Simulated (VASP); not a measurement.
## SmTa: structure and properties in VASP

What structure does SmTa take at this level, and what are its properties? The steps: relaxing cell and atoms (PBE + D4), second relaxation, single point with fields (PBE + D4), bands along the symmetry lines (PBE + D4), density of states (PBE + D4) and band structure (PBE + D4 + SOC). The cell is invented: it takes the structure of a Materials Project entry for YZr (space group 187 there), with all of its atoms replaced by other elements, volume scaled by an estimate. It may not be a known or stable phase.

Program: VASP 6.6.1. Level of theory: PBE with D4, spin-polarised from a ferromagnetic start (one magnetic atom a cell); plane waves and PAW (Ta_pv, Sm), in the first sound run; inputs show where later runs differ. Results are calculated unless marked as measured.

### 1. Set-up

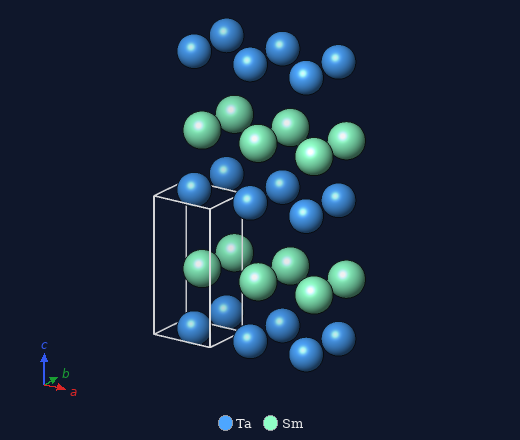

The starting structure, seen slightly off an axis (tantalum blue, samarium green). 3×2×2 cells are drawn. Some periodic images of atoms are drawn too.

As a file:

```cif
data_structure
_symmetry_space_group_name_H-M 'P 1'
_symmetry_Int_Tables_number 1
_cell_length_a 3.3615
_cell_length_b 3.3615
_cell_length_c 5.3045
_cell_angle_alpha 90.000
_cell_angle_beta 90.000
_cell_angle_gamma 120.000
_cell_volume 51.91
loop_
_atom_site_label
_atom_site_type_symbol
_atom_site_fract_x
_atom_site_fract_y
_atom_site_fract_z
_atom_site_occupancy
Ta1 Ta 0.33333 0.66667 0.00000 1
Sm2 Sm 0.66667 0.33333 0.50000 1
```

### 2. Relaxing cell and atoms (PBE + D4)

The start need not lie at this functional's minimum. ISIF = 3 frees volume, shape and positions, and EDIFFG sets the threshold on forces and stress at which the search stops. PBE, the usual starting point, adds the gradient of the density. A dispersion term adds the long-range attraction that semilocal functionals lack. D4 lets the coefficients depend on atomic charges too.

File INCAR:

```
SYSTEM = SmTa
PREC = Accurate
ENCUT = 450
EDIFF = 1E-06
NELM = 100
ISMEAR = 1
SIGMA = 0.2
LREAL = .FALSE.
ALGO = Normal
GGA = PE
IVDW = 13
ISPIN = 2
MAGMOM = 0 5
LMAXMIX = 6
LORBIT = 11
LWAVE = .FALSE.
LCHARG = .FALSE.
IBRION = 2
NSW = 60
ISIF = 3
EDIFFG = -0.01
```

File POSCAR:

```
SmTa
1.0
    3.3614540000      0.0000000000      0.0000000000
   -1.6807270000      2.9111050000      0.0000000000
    0.0000000000      0.0000000000      5.3045440000
Ta Sm
1 1
Direct
    0.3333333300      0.6666666700      0.0000000000
    0.6666666700      0.3333333300      0.5000000000
```

File KPOINTS:

```
Automatic mesh
0
Gamma
7 7 4
0 0 0
```

The projector-augmented-wave data sets are Ta_pv and Sm (PBE family, release 64).

Launch:

```
> mpirun -np 1 vasp_std
```

The log of the run:

```text
[banner, memory and clock lines left out]
running    1 mpi-ranks, on    1 nodes
 distrk:  each k-point on    1 cores,    1 groups
 distr:  one band on    1 cores,    1 groups

 POSCAR found type information on POSCAR TaSm
 POSCAR found :  2 types and       2 ions
 LDA part: xc-table for (Slater+PW92), standard interpolation
 POSCAR, INCAR and KPOINTS ok, starting setup
 FFT: planning ... GRIDC
 FFT: planning ... GRID_SOFT
 FFT: planning ... GRID
 WAVECAR not read
 entering main loop
       N       E                     dE             d eps       ncg     rms          rms(c)
DAV:   1     0.158326069178E+03    0.15833E+03   -0.10840E+04  2492   0.469E+03
DAV:   2     0.471430537156E+01   -0.15361E+03   -0.14521E+03  2496   0.426E+02
DAV:   3    -0.172931211370E+02   -0.22007E+02   -0.21006E+02  3276   0.130E+02
DAV:   4    -0.195800369690E+02   -0.22869E+01   -0.22080E+01  3760   0.334E+01
DAV:   5    -0.197938893102E+02   -0.21385E+00   -0.20827E+00  3392   0.947E+00    0.405E+01
DAV:   6    -0.345858922706E+02   -0.14792E+02   -0.72688E+01  3528   0.829E+01    0.955E+01
DAV:   7    -0.220221011794E+02    0.12564E+02   -0.10743E+02  3140   0.888E+01    0.303E+02
DAV:   8    -0.237068617862E+02   -0.16848E+01   -0.66707E+00  3592   0.205E+01    0.990E+01
DAV:   9    -0.198201846431E+02    0.38867E+01   -0.52760E+00  3232   0.661E+01    0.247E+01
DAV:  10    -0.202720111103E+02   -0.45183E+00   -0.34968E+00  3764   0.358E+01    0.223E+01
DAV:  11    -0.196436203374E+02    0.62839E+00   -0.16311E+00  3204   0.227E+01    0.664E+00
DAV:  12    -0.196676732466E+02   -0.24053E-01   -0.19144E-01  3512   0.432E+00    0.356E+00
DAV:  13    -0.196718648459E+02   -0.41916E-02   -0.33420E-02  3608   0.462E+00    0.307E+00
DAV:  14    -0.196738394819E+02   -0.19746E-02   -0.33257E-02  3540   0.444E+00    0.181E+00
DAV:  15    -0.196738117638E+02    0.27718E-04   -0.71081E-03  3452   0.242E+00    0.131E+00
DAV:  16    -0.196710171054E+02    0.27947E-02   -0.11092E-02  3060   0.313E+00    0.894E-01
DAV:  17    -0.196720254507E+02   -0.10083E-02   -0.18342E-03  3512   0.122E+00    0.658E-01
DAV:  18    -0.196713141335E+02    0.71132E-03   -0.17184E-03  2988   0.140E+00    0.556E-01
DAV:  19    -0.196717690092E+02   -0.45488E-03   -0.57164E-04  3640   0.681E-01    0.628E-01
DAV:  20    -0.196718308420E+02   -0.61833E-04   -0.13432E-04  3696   0.418E-01    0.583E-01
DAV:  21    -0.196718182562E+02    0.12586E-04   -0.45386E-05  3688   0.121E-01    0.600E-01
DAV:  22    -0.196718083276E+02    0.99285E-05   -0.14938E-05  3536   0.849E-02    0.620E-01
DAV:  23    -0.196718043400E+02    0.39876E-05   -0.44014E-06  2616   0.417E-02    0.647E-01
DAV:  24    -0.196718029862E+02    0.13539E-05   -0.19071E-06  2112   0.308E-02    0.675E-01
DAV:  25    -0.196718031627E+02   -0.17655E-06   -0.75762E-07  1864   0.148E-02
   1 F= -.20217955E+02 E0= -.20219458E+02  d E =-.202180E+02  mag=     5.4642
 curvature:   0.00 expect dE= 0.000E+00 dE for cont linesearch  0.000E+00
 trial: gam= 0.00000 g(F)=  0.683E-44 g(S)=  0.719E+00 ort = 0.000E+00 (trialstep = 0.100E+01)
 search vector abs. value=  0.719E+00
 bond charge predicted
       N       E                     dE             d eps       ncg     rms          rms(c)
DAV:   1    -0.778798210854E+02   -0.58208E+02   -0.41812E+02  3432   0.465E+02    0.242E+02
DAV:   2    -0.226998167672E+03   -0.14912E+03   -0.23886E+03  2096   0.410E+02    0.208E+03
DAV:   3    -0.317363631380E+03   -0.90365E+02   -0.13231E+02  2508   0.184E+02    0.234E+03
[... 12 lines left out ...]
DAV:  16    -0.196999355742E+02   -0.10114E+00   -0.39110E-01  3768   0.160E+01    0.515E+01
DAV:  17    -0.197736981708E+02   -0.73763E-01   -0.12235E-01  3444   0.687E+00    0.491E+01
DAV:  18    -0.197581281100E+02    0.15570E-01   -0.22166E-01  3680   0.855E+00    0.519E+01
DAV:  19    -0.197537395465E+02    0.43886E-02   -0.78609E-02  3640   0.827E+00    0.541E+01
DAV:  20    -0.197631057039E+02   -0.93662E-02   -0.18913E-02  3688   0.352E+00    0.520E+01
DAV:  21    -0.197827016816E+02   -0.19596E-01   -0.32675E-02  3240   0.401E+00    0.481E+01
DAV:  22    -0.197840493967E+02   -0.13477E-02   -0.12053E-02  3576   0.282E+00    0.471E+01
DAV:  23    -0.197765353026E+02    0.75141E-02   -0.76857E-03  3108   0.273E+00    0.483E+01
DAV:  24    -0.197798620837E+02   -0.33268E-02   -0.22041E-03  3396   0.121E+00    0.481E+01
DAV:  25    -0.197822132218E+02   -0.23511E-02   -0.11025E-03  3236   0.761E-01    0.487E+01
DAV:  26    -0.197816358527E+02    0.57737E-03   -0.32337E-04  3616   0.487E-01    0.494E+01
DAV:  27    -0.197815795582E+02    0.56295E-04   -0.54557E-05  3532   0.733E-02    0.496E+01
DAV:  28    -0.197810460400E+02    0.53352E-03   -0.56593E-05  3460   0.164E-01    0.490E+01
DAV:  29    -0.197812548227E+02   -0.20878E-03   -0.73141E-05  3104   0.290E-01    0.499E+01
DAV:  30    -0.197817102670E+02   -0.45544E-03   -0.29132E-05  3120   0.146E-01    0.509E+01
[...]
DAV:  46    -0.197753289507E+02    0.39841E-03   -0.48826E-04  3220   0.350E-01    0.578E+01
DAV:  47    -0.197786473426E+02   -0.33184E-02   -0.12949E-02  3000   0.173E+00    0.516E+01
DAV:  48    -0.197778439937E+02    0.80335E-03   -0.19885E-03  3188   0.113E+00    0.367E+01
DAV:  49    -0.197790661986E+02   -0.12222E-02   -0.13449E-03  3284   0.973E-01    0.186E+01
DAV:  50    -0.197805252879E+02   -0.14591E-02   -0.16504E-03  3096   0.812E-01    0.633E+00
DAV:  51    -0.197801746258E+02    0.35066E-03   -0.12384E-03  3636   0.644E-01    0.119E+00
DAV:  52    -0.197785226732E+02    0.16520E-02   -0.29966E-03  3244   0.185E+00    0.143E-01
DAV:  53    -0.197786089479E+02   -0.86275E-04   -0.52665E-04  3388   0.198E-01    0.133E-01
DAV:  54    -0.197786178030E+02   -0.88550E-05   -0.45301E-05  3528   0.775E-02    0.599E-02
DAV:  55    -0.197786206278E+02   -0.28248E-05   -0.43023E-06  2740   0.282E-02    0.372E-02
DAV:  56    -0.197786220701E+02   -0.14424E-05   -0.12835E-06  2072   0.227E-02    0.284E-02
DAV:  57    -0.197786224551E+02   -0.38499E-06   -0.50747E-07  1572   0.151E-02
   2 F= -.20461333E+02 E0= -.20461030E+02  d E =-.243378E+00  mag=    -5.5164
[...]
3 F= -.20506787E+02 E0= -.20506982E+02  d E =-.288832E+00  mag=    -5.5302
[...]
4 F= -.20506716E+02 E0= -.20506935E+02  d E =-.288761E+00  mag=    -5.5272
[...]
5 F= -.20542585E+02 E0= -.20541013E+02  d E =-.358693E-01  mag=    -5.5415
[...]
6 F= -.20548860E+02 E0= -.20545842E+02  d E =-.421442E-01  mag=    -5.5906
 curvature:  -0.86 expect dE=-0.105E-03 dE for cont linesearch -0.277E-04
 ZBRENT: interpolating
 opt :   1.5894  next Energy=   -20.548886 (dE=-0.422E-01)
 bond charge predicted
       N       E                     dE             d eps       ncg     rms          rms(c)
DAV:   1    -0.199147950382E+02   -0.60283E-03   -0.14629E-02  2664   0.554E+00    0.436E-01
DAV:   2    -0.199313313441E+02   -0.16536E-01   -0.19747E-02  3332   0.466E+00    0.337E+00
DAV:   3    -0.199138896854E+02    0.17442E-01   -0.17875E-02  2940   0.416E+00    0.404E-01
DAV:   4    -0.199142473364E+02   -0.35765E-03   -0.10633E-03  3404   0.659E-01    0.185E-01
DAV:   5    -0.199141169160E+02    0.13042E-03   -0.24605E-04  3400   0.463E-01    0.792E-02
DAV:   6    -0.199141030350E+02    0.13881E-04   -0.74412E-05  3600   0.234E-01    0.578E-02
DAV:   7    -0.199141019720E+02    0.10630E-05   -0.28666E-05  3140   0.182E-01    0.419E-02
DAV:   8    -0.199141006736E+02    0.12984E-05   -0.11175E-05  3348   0.106E-01    0.244E-02
DAV:   9    -0.199141009343E+02   -0.26066E-06   -0.20401E-06  1952   0.474E-02
   7 F= -.20548887E+02 E0= -.20545949E+02  d E =-.421705E-01  mag=    -5.5864
 curvature:  -0.81 expect dE=-0.939E-05 dE for cont linesearch -0.195E-07
 trial: gam= 0.00220 g(F)=  0.787E-43 g(S)=  0.116E-04 ort = 0.376E-04 (trialstep = 0.107E+01)
 search vector abs. value=  0.121E-04
 reached required accuracy - stopping structural energy minimisation
```

The job ended after 13 min (1 MPI rank of AMD EPYC 7R43, shared host; peak memory 0.22 GiB).

The logs omit lines about the potential files and the build; timing stands in the text.

Parts of OUTCAR (step 2):

```text
ion  position               nearest neighbor table
   1  0.333  0.667  0.000-   2 3.29   2 3.29   2 3.29   2 3.29   2 3.29   2 3.29
   2  0.667  0.333  0.500-   1 3.29   1 3.29   1 3.29   1 3.29   1 3.29   1 3.29

  LATTYP: Found a hexagonal cell.
 ALAT       =     3.3614540000
 C/A-ratio  =     1.5780504508

 Subroutine GETGRP returns: Found 12 space group operations
 (whereof 12 operations were pure point group operations)

The static configuration has the point symmetry D_3h.

 Found     24 irreducible k-points:

   k-points           NKPTS =     24   k-points in BZ     NKDIM =     24   number of bands    NBANDS=     20

   dimension x,y,z NGX =    24 NGY =   24 NGZ =   40
   dimension x,y,z NGXF=    48 NGYF=   48 NGZF=   80

   ENCUT  =  450.0 eV  33.07 Ry    5.75 a.u.   5.81  5.81  9.18*2*pi/ulx,y,z

   NELECT =      27.0000    total number of electrons

 k-points in reciprocal lattice and weights: Automatic mesh
   0.00000000  0.00000000  0.00000000       0.005
   0.14285714  0.00000000  0.00000000       0.031
   0.28571429 -0.00000000  0.00000000       0.031
   0.42857143  0.00000000  0.00000000       0.031
   0.14285714  0.14285714  0.00000000       0.031
   0.28571429  0.14285714  0.00000000       0.061
   0.42857143  0.14285714  0.00000000       0.031
   0.28571429  0.28571429  0.00000000       0.031
   0.00000000  0.00000000  0.25000000       0.010
[...]
0.42857143  0.14285714  0.50000000       0.031
   0.28571429  0.28571429  0.50000000       0.031

 average (electrostatic) potential at core
       1 -37.9639       2 -39.4140

 E-fermi :   4.7825

 spin component 1
 k-point     1 :       0.0000    0.0000    0.0000
  band No.  band energies     occupation
    ...
      5     -12.8783      1.00000
      6     -11.2434      1.00000
      7     -11.2434      1.00000
      8      -1.5553      1.00000
      9       2.5975      1.00000
     10       5.4726     -0.00001
     11       5.4726     -0.00001
     12       5.9675     -0.00000
     13       6.8813     -0.00000
     14       7.4196     -0.00000
    ...

 k-point     2 :       0.1429    0.0000    0.0000
  band No.  band energies     occupation
    ...
      5     -12.7761      1.00000
      6     -11.9213      1.00000
      7     -11.3855      1.00000
      8      -0.8736      1.00000
      9       3.1998      1.00000
     10       4.8343      0.28875
     11       5.5983     -0.00000
     12       6.0531     -0.00000
     13       6.4180     -0.00000
     14       7.1816     -0.00000
    ...

 k-point     3 :       0.2857   -0.0000    0.0000
  band No.  band energies     occupation
    ...
      7     -11.6888      1.00000
      8       0.6995      1.00000
      9       3.3690      1.00000
     10       3.9243      1.00000
     11       4.6039      1.01020
     12       6.1914     -0.00000
     13       6.4592     -0.00000
     14       6.6698     -0.00000
     15       7.6056     -0.00000
     16       8.0600     -0.00000
    ...

 k-point     4 :       0.4286    0.0000    0.0000
  band No.  band energies     occupation
    ...
      6     -12.3268      1.00000
      7     -11.9179      1.00000
      8       1.5789      1.00000
      9       2.8749      1.00000
     10       3.2163      1.00000
     11       5.1179     -0.01957
     12       5.9195     -0.00000
     13       6.2970     -0.00000
     14       6.5862     -0.00000
     15       7.9635     -0.00000
    ...

 k-point     5 :       0.1429    0.1429    0.0000
  band No.  band energies     occupation
    ...
      7     -11.7218      1.00000
      8       0.3176      1.00000
      9       3.9147      1.00000
     10       4.0715      1.00000
     11       4.4486      1.01989
     12       6.1228     -0.00000
     13       6.5621     -0.00000
     14       7.1980     -0.00000
     15       7.2610     -0.00000
     16       7.4139     -0.00000
    ...

 k-point     6 :       0.2857    0.1429    0.0000
  band No.  band energies     occupation
    ...
      7     -12.1861      1.00000
      8       1.9001      1.00000
      9       3.2996      1.00000
     10       3.5221      1.00000
     11       4.5753      1.02849
     12       5.5252     -0.00000
     13       6.5207     -0.00000
     14       6.7320     -0.00000
     15       8.0380     -0.00000
     16       8.1988     -0.00000
    ...

  DFT-D4 for vdW energy calculation

  Edisp (eV):   -0.63479

  Total      -0.01358    -0.01358    -0.01062     0.00000     0.00000     0.00000
  in kB      -0.48988    -0.48988    -0.38313     0.00000     0.00000     0.00000
  external pressure =       -0.45 kB  Pullay stress =        0.00 kB

  energy-cutoff  :      450.00
  volume of cell :       44.42
      direct lattice vectors                 reciprocal lattice vectors
     3.074055169  0.000000000 -0.000000000     0.325303205  0.187813870  0.000000000
    -1.537027585  2.662210201  0.000000000     0.000000000  0.375627740  0.000000000
    -0.000000000  0.000000000  5.427754961     0.000000000  0.000000000  0.184238236

 POSITION                                       TOTAL-FORCE (eV/Angst)
 -----------------------------------------------------------------------------------
     -0.00000      1.77481      0.00000        -0.000000     -0.000000     -0.000000
      1.53703      0.88740      2.71388         0.000000      0.000000      0.000000
 -----------------------------------------------------------------------------------
    total drift:                               -0.000022      0.000012      0.000000

  FREE ENERGIE OF THE ION-ELECTRON SYSTEM (eV)
  ---------------------------------------------------
  free  energy   TOTEN  =       -20.5488865389 eV

  energy  without entropy=      -20.5400730583  energy(sigma->0) =      -20.54594871

 reached required accuracy - stopping structural energy minimisation

 total charge
# of ion       s       p       d       f       tot
--------------------------------------------------
    1        0.382   6.102   2.237   0.000   8.722
    2        2.083   5.591   0.754   5.444  13.873
--------------------------------------------------
tot          2.466  11.693   2.991   5.444  22.595

 magnetization (x)
# of ion       s       p       d       f       tot
--------------------------------------------------
    1        0.012   0.007   0.270   0.000   0.290
    2       -0.006   0.075  -0.231  -5.364  -5.527
--------------------------------------------------
tot          0.006   0.082   0.039  -5.364  -5.237

[... 6 further parts left out ...]
```

CONTCAR:

```
SmTa
   1.00000000000000
     3.0740551691630071    0.0000000000000000   -0.0000000000000000
    -1.5370275845815036    2.6622102009717667    0.0000000000000000
    -0.0000000000000000    0.0000000000000000    5.4277549609449531
  Ta              Sm
     1     1
Direct
     0.3333333300000021    0.6666666699999979    0.0000000000000000
     0.6666666699999979    0.3333333300000021    0.5000000000000000
```

The cell holds one magnetic atom, so no antiferromagnetic order fits into it. The k-mesh is coarse for a metal. Without U or exact exchange the f electrons of Sm come out too delocalised, which can shrink the cell and pin f bands at the Fermi level. LASPH is off, so gradient terms of the non-spherical density inside the spheres are left out; for open d or f shells this can shift gaps and moments. After so large a change of volume the plane waves of the start cell no longer fit, so the final stress carries a basis-set error. Dispersion corrections of this kind ignore metallic screening and tend to overbind metals. The run keeps the 12 symmetry operations of its start, so it cannot find a distortion of lower symmetry.

The steps of the relaxation:

```
step  energy less that of the first step (eV)  largest force (eV/Å)  pressure (GPa)  volume (Å³)
   1                                   0.0000                0.0000           -9.19        51.91
   2                                  -0.2434                0.0000            6.93        41.47
   3                                  -0.2888                0.0000            1.34        44.05
   4                                  -0.2888                0.0000            0.77        44.20
   5                                  -0.3246                0.0000           -0.24        44.35
   6                                  -0.3309                0.0000           -0.13        44.42
   7                                  -0.3309                0.0000           -0.05        44.42
```

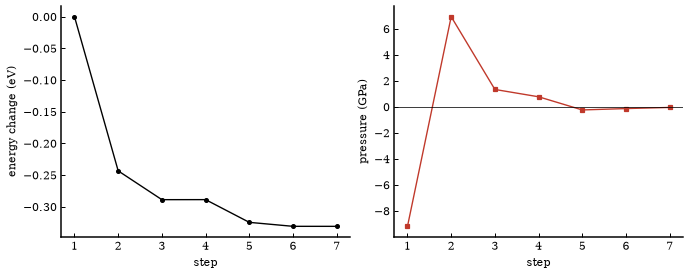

Energy and pressure along the relaxation.

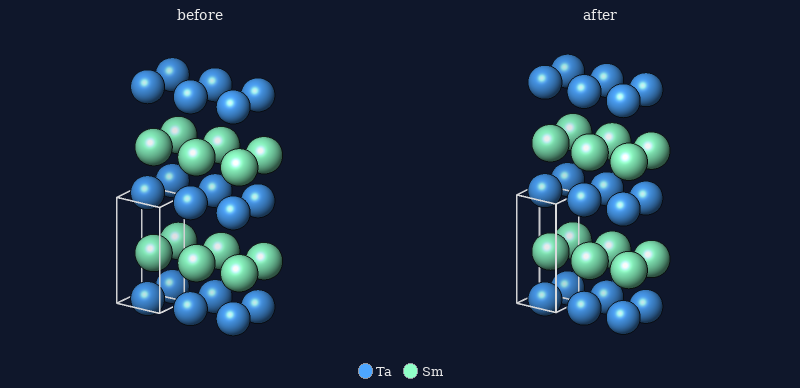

Before and after, at one scale.

```
conventional cell, symmetrised  before  after   change
                         a (Å)   3.361  3.074   -8.5 %
                         b (Å)   3.361  3.074   -8.5 %
                         c (Å)   5.305  5.428   +2.3 %
              volume (Å³/atom)   25.95  22.21  -14.4 %
```

Final coordinates:

```
Ta Sm
1.0
     3.07406    0.00000    0.00000
    -1.53703    2.66221    0.00000
     0.00000    0.00000    5.42775
Ta Sm
1 1
Cartesian
  0.0000 1.7748 0.0000
  1.5370 0.8874 2.7139
```

This step gave:

| Item | Value |
| --- | --- |
| electrons | 27 |
| bands | 20 |
| irreducible k-points | 24 |
| symmetry operations | 12 |
| free energy (TOTEN) | -20.55 eV |
| energy at zero smearing | -20.55 eV |
| Fermi energy | 4.782 eV |
| pressure | -0.04543 GPa |
| moment of the cell, from the last line of the log | -5.586 μB |
| metallic | yes |
| SCF cycles over all ionic steps | 165 |

Spin moment in the PAW sphere by atom:

```
atom  spin moment in the PAW sphere (μB)
 Ta1                                0.29
 Sm2                               -5.53
```

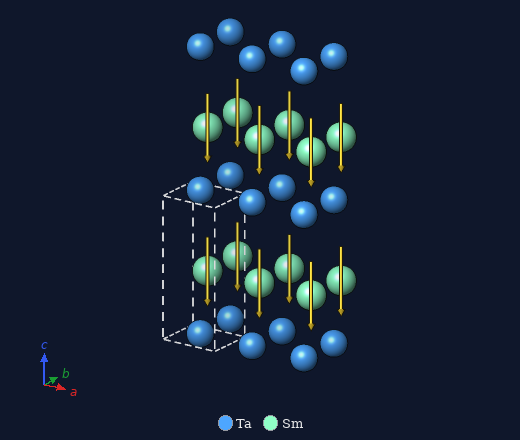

Spin moment in the PAW sphere as arrows, the longest 5.53 μB. Up and down stand for the sign. Arrows give size and sign along the axis of quantisation, drawn up and down the page. 3×2×2 cells are drawn. Some periodic images of atoms are drawn too.

It ends with forces that vanish by symmetry and a pressure of -0.05 GPa.

### Rerun: LASPH was left off

The input of the cell relaxation in step 2 doesn't set LASPH, which is off by default. Inside the PAW spheres, exchange and correlation then miss part of what the density's non-spherical shape contributes. That usually matters most for d and f shells, such as those of Ta and Sm, and VASP doesn't warn of it.

The rerun turns LASPH on. Its thresholds are tighter too, and the first input is also run with tightened thresholds, to tell their effect from the setting's. Changes to INCAR:

```diff
-EDIFF = 1E-06
+EDIFF = 1E-08
-NELM = 100
+NELM = 300
-NSW = 60
+NSW = 200
-EDIFFG = -0.01
+EDIFFG = -0.0035
+KPAR = 2
+LASPH = .TRUE.
```

KPAR shares the k points among the ranks. Started by `mpirun -np 2 vasp_std`, it ends with:

```text
DAV:  18    -0.199549150305E+02    0.37089E-06   -0.17981E-07  3108   0.144E-02    0.201E-03
DAV:  19    -0.199549148243E+02    0.20627E-06   -0.36494E-08  2376   0.400E-03    0.202E-03
DAV:  20    -0.199549148225E+02    0.17963E-08   -0.97017E-09  1940   0.223E-03
   8 F= -.20589150E+02 E0= -.20586296E+02  d E =-.164649E-03  mag=    -5.5325
 curvature:  -0.32 expect dE=-0.170E-06 dE for cont linesearch -0.389E-07
 trial: gam=-0.01923 g(F)=  0.197E-43 g(S)=  0.537E-06 ort = 0.878E-05 (trialstep = 0.944E+00)
 search vector abs. value=  0.431E-06
 reached required accuracy - stopping structural energy minimisation
```

The runs of the test:

| run | LASPH | lattice constant a (Å) | lattice constant c (Å) | moment of the cell (μB) | largest atomic moment (μB) | wall time |
| --- | --- | --- | --- | --- | --- | --- |
| first run | off | 3.074 | 5.428 | 5.586 | 5.527 | 13 min |
| tighter thresholds | off | 3.073 | 5.426 | 5.587 | 5.527 | 8.6 min |
| rerun | on | 3.083 | 5.404 | 5.532 | 5.506 | 8.9 min |

The first run was on 1 MPI rank of AMD EPYC 7R43 (Zen 3), shared host. The new runs used another build of VASP 6.6.1, on 2 MPI ranks of AMD EPYC (Zen 4) in a virtual machine, shared host.

The lattice constant c goes from 5.428 to 5.404 Å (-0.4 %). An open f shell has many self-consistent states close together, and a small change of settings can tip a run from one into another. So part of these changes can be a change of state, and no run here is shown to hold the lowest.

(Continued in part 2 of 4.)

[Lines on the potential files, build, host, timing and source positions are cut from VASP's logs without a mark.]

[Logs are printed without paths, hosts, clocks, repeated set-up lines and the standing remarks that a program may print on its own settings, such as how far it seeks lower states.]

[Hosts, paths, dates, database ids (printed as entryN), source tags and the programs' standing remarks are cut or masked in the printed files.]

[In band tables of VASP the shares of atoms and orbitals are scaled to a sum of 1 inside the atoms' spheres.]
